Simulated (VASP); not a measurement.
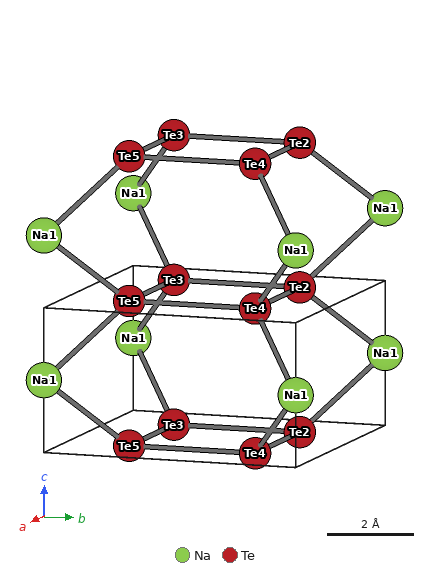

Solid NaTe₄ (a generated structure, set up in P4/mmm), before the relaxation. A ball-and-stick model of the cell of the calculation, repeated 1 × 1 × 2 with one cell outlined, seen slightly off an axis.

The run lets cell and atoms move.

The calculation used Kohn-Sham DFT of a periodic cell, PBE with D3(BJ), VASP PAW PBE potentials, recommended (VASP).

The input:
```
SYSTEM = NaTe4
PREC     = Accurate       ! precision mode
ENCUT    = 600            ! plane-wave cutoff, eV
EDIFF    = 1E-6           ! SCF threshold, eV
ISMEAR   = 0              ! smearing method
SIGMA    = 0.1            ! smearing width, eV
LREAL    = .False.        ! projectors in reciprocal space
LASPH    = .True.         ! aspherical terms in the spheres
NELM     = 100            ! most SCF steps
ALGO     = Fast           ! electronic algorithm
ISIF     = 3              ! what is computed and relaxed
LWAVE    = .False.        ! write WAVECAR
LCHARG   = .False.        ! write CHGCAR
GGA      = PE             ! functional
IVDW     = 12             ! dispersion correction
IBRION   = 2              ! ionic algorithm
NSW      = 90             ! ionic steps
EDIFFG   = -0.04          ! ionic threshold
```

Command:
```bash
cat potpaw_PBE.64/Na_pv/POTCAR potpaw_PBE.64/Te/POTCAR > POTCAR
mpirun -np 1 vasp_std > vasp.out
```

The structure:
```
Na Te
1.0
     6.27167    0.00000    0.00000
     0.00000    6.27167    0.00000
     0.00000    0.00000    3.44565
Na Te
1 4
Direct
  0.00000 0.00000 0.50000
  0.25000 0.75000 0.00000
  0.25000 0.25000 0.00000
  0.75000 0.75000 0.00000
  0.75000 0.25000 0.00000
```

What does the optimiser find from here?

The largest moves relative to the cell, 0.072 Å, are those of Te2, Te3, Te4 and Te5. Te3 goes along [1 1 0]. Na stays in place. Cell: a = b 6.272 → 6.160 Å (−1.8 %), c 3.446 → 4.528 Å (+31.4 %). Volume +26.8 %. Near-neighbour distances that change, for instance: Te2–Te2 3.446 → 4.528 Å, Na1–Te2 2.808 → 3.192 Å, Te2–Te3 3.136 → 2.978 Å, Te2–Te3 (another image) 3.136 → 3.182 Å. Among the angles between lasting bonds that change: Na1–Te3–Na1 75.7° → 90.4°, Na1–Te3–Te2 56.1° → 60.1°, Na1–Te3–Te2 123.9° → 119.9°. The space group stays P4/mmm (No. 123). Over 16 geometry steps the energy falls by 255 meV per atom. The largest force component goes from 1.1 to 0.0062 eV/Å. The pressure goes from 7.22 to 0.07 GPa. The volume changes by over a tenth within one run on a fixed set of plane waves, so the end point should be relaxed again from the new cell. It ran on 1 thread of Intel(R) Xeon(R) Platinum 8559C (Emerald Rapids), on a shared host.

The end point in the same view:

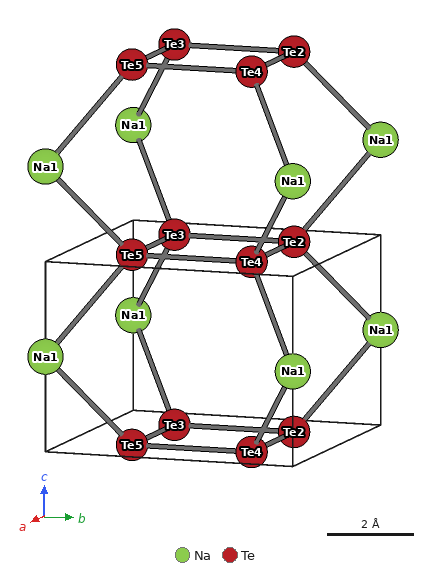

The PBE+D3(BJ) cell relaxation behind this (5 atoms in its input) took 8.2 min of wall time on one MPI rank of Intel Xeon Platinum 8559C (Emerald Rapids). The machine was shared with other jobs.

A closer look at the VASP input:

There is a warning in the output of the VASP run above:

```
Your highest band is occupied at some k-points! Unless you are
performing a calculation for an insulator or semiconductor, without
unoccupied bands, you have included TOO FEW BANDS!! Please increase
the parameter NBANDS in file INCAR to ensure that the highest band
is unoccupied at all k-points. It is always recommended to include
a few unoccupied bands to accelerate the convergence of
molecular-dynamics runs (even for insulators or semiconductors),
since the presence of unoccupied bands improves wavefunction
prediction and helps to suppress 'band-crossings'.
```

With 19 bands the highest one wasn't always empty. A run without an empty band can't tell whether further states should be occupied, and if they should, its results are off.

The run was repeated with this line in the INCAR, all else as before:

```
NBANDS = 27
```

The warning no longer appears.

|  | first run | second run |
| --- | --- | --- |
| relaxed length of the first cell vector (Å) | 6.160 | 6.161 |
| relaxed length of the third cell vector (Å) | 4.528 | 4.557 |

The relaxed cell differs a little between the runs, which may also reflect where each relaxation stopped.

Both runs used VASP 6.6.1, the later one in a build with local bug fixes that don't change this comparison. The second took 10 min on one core of an Intel Xeon 6975P-C, on a shared host.
